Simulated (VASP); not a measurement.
W: geometry relaxation (part 1 of 2)

W (1 atom in the cell), computed with Kohn-Sham DFT of a periodic cell, PBE, VASP PAW PBE potentials, recommended, no spin polarisation (VASP 6.6.1).

The structure derives from an entry of the Crystallography Open Database.

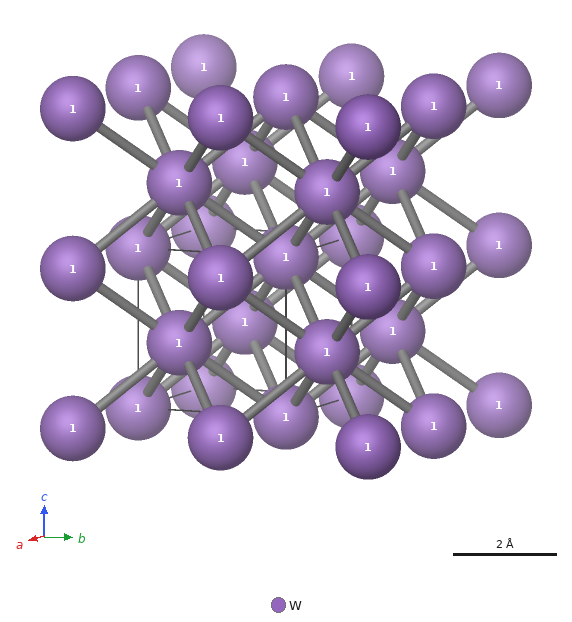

Fig. 1: The starting structure (ball-and-stick view of the cell 2 times as large as that of the calculation, set on its symmetry axes, repeated 2 × 2 × 2, seen slightly off an axis; atoms are numbered from 1 in the order of the input). Near neighbours in the crystal (not all of them lie inside the picture): W has 8 W at 2.74 Å.

INCAR
```
  PREC = Accurate
  ENCUT = 200
  EDIFF = 1E-7
  ISMEAR = 0
  SIGMA = 0.1
  LREAL = F
  LASPH = T
  NELM = 80
  ALGO = Normal
  ISIF = 3
  LWAVE = F
  LCHARG = F
  GGA = PE
  IBRION = 2
  NSW = 80
  EDIFFG = -0.002
```

KPOINTS
```
regular mesh
0
Gamma
  18 18 18
```

POSCAR
```
W                                       
1.0
   -1.5797981179      1.5797981179      1.5797981179
    1.5797981179     -1.5797981179      1.5797981179
    1.5797981179      1.5797981179     -1.5797981179
  W             
     1
Direct
     0.0000000000000000    0.0000000000000000    0.0000000000000000
```

Run as:
```bash
cat potpaw_PBE.64/W_sv/POTCAR > POTCAR
mpirun -np 1 vasp_std > vasp.out
```

OSZICAR
```
N       E                     dE             d eps       ncg     rms          rms(c)
DAV:   1     0.313596107318E+02    0.31360E+02   -0.45599E+03  4574   0.807E+02
DAV:   2    -0.130078518452E+02   -0.44367E+02   -0.42818E+02  4569   0.197E+02
DAV:   3    -0.135662356855E+02   -0.55838E+00   -0.55613E+00  4967   0.234E+01
DAV:   4    -0.135677191606E+02   -0.14835E-02   -0.14834E-02  4560   0.125E+00
DAV:   5    -0.135677252911E+02   -0.61305E-05   -0.61313E-05  4865   0.787E-02    0.228E+01
DAV:   6    -0.130744766870E+02    0.49325E+00   -0.54314E-01  4581   0.971E+00    0.975E+00
DAV:   7    -0.129414008844E+02    0.13308E+00   -0.31618E-01  4745   0.698E+00    0.510E-01
DAV:   8    -0.129374625482E+02    0.39383E-02   -0.32795E-03  4365   0.855E-01    0.601E-02
DAV:   9    -0.129374621173E+02    0.43089E-06   -0.46717E-05  4962   0.760E-02    0.402E-02
DAV:  10    -0.129374548886E+02    0.72287E-05   -0.12452E-05  4635   0.494E-02    0.891E-04
DAV:  11    -0.129374540584E+02    0.83024E-06   -0.54630E-08  3055   0.278E-03    0.338E-04
DAV:  12    -0.129374537001E+02    0.35823E-06   -0.39262E-09  2340   0.763E-04    0.652E-05
DAV:  13    -0.129374536635E+02    0.36631E-07   -0.52242E-10  2208   0.295E-04
   1 F= -.12937454E+02 E0= -.12935726E+02  d E =-.129375E+02
       N       E                     dE             d eps       ncg     rms          rms(c)
DAV:   1    -0.129392584158E+02   -0.18047E-02   -0.47931E-02  4461   0.344E+00    0.547E-01
DAV:   2    -0.129375552069E+02    0.17032E-02   -0.23553E-03  4431   0.649E-01    0.121E-01
DAV:   3    -0.129372467272E+02    0.30848E-03   -0.79273E-04  4517   0.373E-01    0.112E-01
DAV:   4    -0.129372569475E+02   -0.10220E-04   -0.19266E-05  4469   0.514E-02    0.120E-02
DAV:   5    -0.129372556264E+02    0.13211E-05   -0.55689E-07  4554   0.942E-03    0.723E-04
DAV:   6    -0.129372550792E+02    0.54718E-06   -0.40607E-09  2307   0.807E-04    0.994E-05
DAV:   7    -0.129372550532E+02    0.25939E-07   -0.35500E-10  2178   0.241E-04
   2 F= -.12937255E+02 E0= -.12935537E+02  d E =0.198610E-03
       N       E                     dE             d eps       ncg     rms          rms(c)
DAV:   1    -0.129388090358E+02   -0.15540E-02   -0.32129E-02  4458   0.283E+00    0.444E-01
DAV:   2    -0.129376791178E+02    0.11299E-02   -0.15855E-03  4434   0.530E-01    0.986E-02
DAV:   3    -0.129374693554E+02    0.20976E-03   -0.53079E-04  4517   0.304E-01    0.908E-02
DAV:   4    -0.129374628171E+02    0.65383E-05   -0.12806E-05  4471   0.417E-02    0.108E-02
DAV:   5    -0.129374637328E+02   -0.91569E-06   -0.35426E-07  4528   0.746E-03    0.718E-04
DAV:   6    -0.129374641744E+02   -0.44157E-06   -0.27646E-09  2244   0.710E-04    0.123E-04
DAV:   7    -0.129374642025E+02   -0.28106E-07   -0.28305E-10  2157   0.217E-04
   3 F= -.12937464E+02 E0= -.12935738E+02  d E =-.105390E-04
```

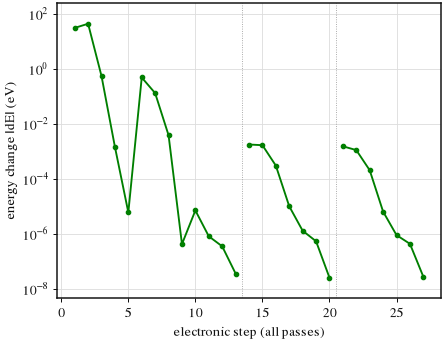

Fig. 2: Convergence of the self-consistent field: energy change |dE| against the electronic step. Each stretch between dotted lines is the SCF of one geometry step of a relaxation. The 3 ionic steps take 7 to 13 electronic steps each. The density is held fixed in the first few steps, and dE rises again when its update begins.

Parts of OUTCAR
```
PREC = Accurate
   ENCUT = 200
   EDIFF = 1E-7
   ISMEAR = 0
   LREAL = F
   LASPH = T
   NELM = 80
   ISIF = 3
   GGA = PE
   IBRION = 2
   NSW = 80
   EDIFFG = -0.002

 ion  position               nearest neighbor table
   1  0.000  0.000  0.000-

  LATTYP: Found a body centered cubic cell.
 ALAT       =     3.1595962358

  Lattice vectors:

 A1 = (  -1.5797981179,   1.5797981179,   1.5797981179)
 A2 = (   1.5797981179,  -1.5797981179,   1.5797981179)
 A3 = (   1.5797981179,   1.5797981179,  -1.5797981179)

Analysis of symmetry for initial positions (statically):
=====================================================================
 Subroutine PRICEL returns:
 Original cell was already a primitive cell.

 Routine SETGRP: Setting up the symmetry group for a
 body centered cubic supercell.

 Subroutine GETGRP returns: Found 48 space group operations
 (whereof 48 operations were pure point group operations)
 out of a pool of 48 trial point group operations.

The static configuration has the point symmetry O_h .

Analysis of symmetry for dynamics (positions and initial velocities):
=====================================================================
 Subroutine PRICEL returns:
 Original cell was already a primitive cell.

 Routine SETGRP: Setting up the symmetry group for a
 body centered cubic supercell.

 Subroutine GETGRP returns: Found 48 space group operations
 (whereof 48 operations were pure point group operations)
 out of a pool of 48 trial point group operations.

The dynamic configuration has the point symmetry O_h .

 Subroutine INISYM returns: Found 48 space group operations
 (whereof 48 operations are pure point group operations),
 and found     1 'primitive' translations

----------------------------------------------------------------------------------------

                                     Primitive cell

  volume of cell :      15.7712

  direct lattice vectors                    reciprocal lattice vectors
    -1.579798118  1.579798118  1.579798118     0.000000000  0.316496136  0.316496136
     1.579798118 -1.579798118  1.579798118     0.316496136  0.000000000  0.316496136
     1.579798118  1.579798118 -1.579798118     0.316496136  0.316496136  0.000000000

  length of vectors
     2.736290606  2.736290606  2.736290606     0.447593128  0.447593128  0.447593128

  position of ions in fractional coordinates (direct lattice)
     0.000000000  0.000000000  0.000000000

  ion indices of the primitive-cell ions
   primitive index   ion index
                 1           1

----------------------------------------------------------------------------------------

 KPOINTS: regular mesh

Automatic generation of k-mesh.
 Grid dimensions read from file:
 generate k-points for:   18   18   18

 Generating k-lattice:

  Cartesian coordinates                     Fractional coordinates (reciprocal lattice)
     0.000000000  0.017583119  0.017583119     0.055555556  0.000000000  0.000000000
     0.017583119  0.000000000  0.017583119     0.000000000  0.055555556  0.000000000
     0.017583119  0.017583119  0.000000000     0.000000000  0.000000000  0.055555556

  Length of vectors
     0.024866285  0.024866285  0.024866285

  Shift w.r.t. Gamma in fractional coordinates (k-lattice)
     0.000000000  0.000000000  0.000000000

 Subroutine IBZKPT returns following result:
 ===========================================

 Found    195 irreducible k-points:

 Following reciprocal coordinates:
            Coordinates               Weight
  0.000000  0.000000  0.000000      1.000000
  0.055556  0.000000  0.000000     12.000000
  0.111111  0.000000  0.000000     12.000000
  0.166667  0.000000  0.000000     12.000000
  0.222222  0.000000  0.000000     12.000000
  0.277778  0.000000  0.000000     12.000000
  0.333333  0.000000  0.000000     12.000000
  0.388889  0.000000  0.000000     12.000000
  0.444444  0.000000  0.000000     12.000000
  0.500000  0.000000  0.000000      6.000000
  0.055556  0.055556  0.000000     24.000000
  0.111111  0.055556 -0.000000     48.000000
  0.166667  0.055556 -0.000000     48.000000
  0.222222  0.055556 -0.000000     48.000000
  0.277778  0.055556  0.000000     48.000000
  0.333333  0.055556  0.000000     48.000000
  0.388889  0.055556 -0.000000     48.000000
  0.444444  0.055556 -0.000000     48.000000
  0.111111  0.111111  0.000000     24.000000
  0.166667  0.111111  0.000000     48.000000
  0.222222  0.111111 -0.000000     48.000000
  0.277778  0.111111  0.000000     48.000000
  0.333333  0.111111  0.000000     48.000000
  0.388889  0.111111  0.000000     48.000000
 [... further k-points ...]
   k-points           NKPTS =    195   k-points in BZ     NKDIM =    195   number of bands    NBANDS=     11
   number of dos      NEDOS =    301   number of ions     NIONS =      1
   total plane-waves  NPLWV =   2744
   dimension x,y,z NGX =    14 NGY =   14 NGZ =   14
   dimension x,y,z NGXF=    28 NGYF=   28 NGZF=   28
   ions per type =               1
   NGX,Y,Z   is equivalent  to a cutoff of   8.51,  8.51,  8.51 a.u.
   NGXF,Y,Z  is equivalent  to a cutoff of  17.01, 17.01, 17.01 a.u.
 SYSTEM =  unknown system
   PREC   = accura    normal or accurate (medium, high low for compatibility)
   ISTART =      0    job   : 0-new  1-cont  2-samecut
   ICHARG =      2    charge: 1-file 2-atom 10-const
   ISPIN  =      1    spin polarized calculation?
   LNONCOLLINEAR =      F non collinear calculations
   LSORBIT =      F    spin-orbit coupling
   LASPH  =      T    aspherical Exc in radial PAW
   ENCUT  =  200.0 eV  14.70 Ry    3.83 a.u.   3.16  3.16  3.16*2*pi/ulx,y,z
   NELM   =     80;   NELMIN=  2; NELMDL= -5     # of ELM steps
   EDIFF  = 0.1E-06   stopping-criterion for ELM
   LREAL  =      F    real-space projection
   EDIFFG = -.2E-02   stopping-criterion for IOM
   NSW    =     80    number of steps for IOM
   IBRION =      2    ionic relax: 0-MD 1-quasi-New 2-CG
   NFREE  =      1    steps in history (QN), initial steepest desc. (CG)
   ISIF   =      3    stress and relaxation
   ISYM   =      2    0-nonsym 1-usesym 2-fastsym
   POTIM  = 0.5000    time-step for ionic-motion
   TEBEG  =    0.0;   TEEND  =   0.0 temperature during run
   PSTRESS=    0.0 pullay stress
   NELECT =      14.0000    total number of electrons
   NUPDOWN=      -1.0000    fix difference up-down
   EMIN   =  10.00;   EMAX   =-10.00  energy-range for DOS
   EFERMI =   0.00;   METHOD = LEGACY
   ISMEAR =     0;   SIGMA  =   0.10  broadening in eV -4-tet -1-fermi 0-gaus
   EFERMI_NEDOS =   21; number of points for ismear=-14 and -15
   IALGO  =     38    algorithm
   IMIX   =      4    mixing-type and parameters
     AMIX     =   0.40;   BMIX     =  1.00
     AMIX_MAG =   1.60;   BMIX_MAG =  1.00
  volume/ion in A,a.u.               =      15.77       106.43
  Fermi-wavevector in a.u.,A,eV,Ry     =   1.573364  2.973227 33.680879  2.475475
  Thomas-Fermi vector in A             =   2.674660
   LORBIT       =      0    0 simple, 1 ext, 2 COOP (PROOUT), +10 PAW based schemes
   GGA     = PE    functional components
   LHFCALC =     F    Hartree Fock is set to
   AEXX    =    0.0000 exact exchange contribution
   IVDW    =     0    specifies the selected vdW correction
   LEPSILON=     F    determine dielectric tensor
   LRPA    =     F    only Hartree local field effects (RPA)
 conjugate gradient relaxation of ions
 non-spin polarized calculation
 Gauss-broadening in eV      SIGMA  =   0.10
  energy-cutoff  :      200.00
  volume of cell :       15.77
 maximum number of plane-waves:       116
 NGX is ok and might be reduce to    14
   NGX =  7   NGY =  7   NGZ =  7

--------------------------------------- Ionic step        1  -------------------------------------------

 number of electron      13.9999971 magnetization
```

(Continued in part 2 of 2.)

Timing: the PBE cell relaxation behind this took 6.1 s of wall time on one MPI rank of Intel Xeon 6975P-C (Granite Rapids). The host was shared with other jobs, which can slow a run.

A second look at the settings:

A setting needs another look in the VASP run above. ENCUT = 200 eV lies below the default cutoff (ENMAX) of the W_sv potential. An incomplete basis shows most in the stress, where it acts as a false pressure (Pulay stress), and so also in a relaxed cell. The usual choice for stresses is about 1.3 times the largest ENMAX.

So the calculation was run again with this line in the INCAR, all else as before:

```
ENCUT = 300
```

|  | first run | second run |
| --- | --- | --- |
| relaxed volume per atom (Å³) | 15.76 | 16.11 |
| relaxed length of the first cell vector (Å) | 2.736 | 2.756 |

With the change the relaxed volume per atom grows by 0.35 Å³ (2.2 %). As far as this setting goes, the second run's values are the better ones. The other settings and the input cell are as before, and weren't tested.

Both runs used VASP 6.6.1, the later one in a build with local bug fixes that don't change this comparison. The second took 17 s on one core of an Intel Xeon 6975P-C, on a shared host.
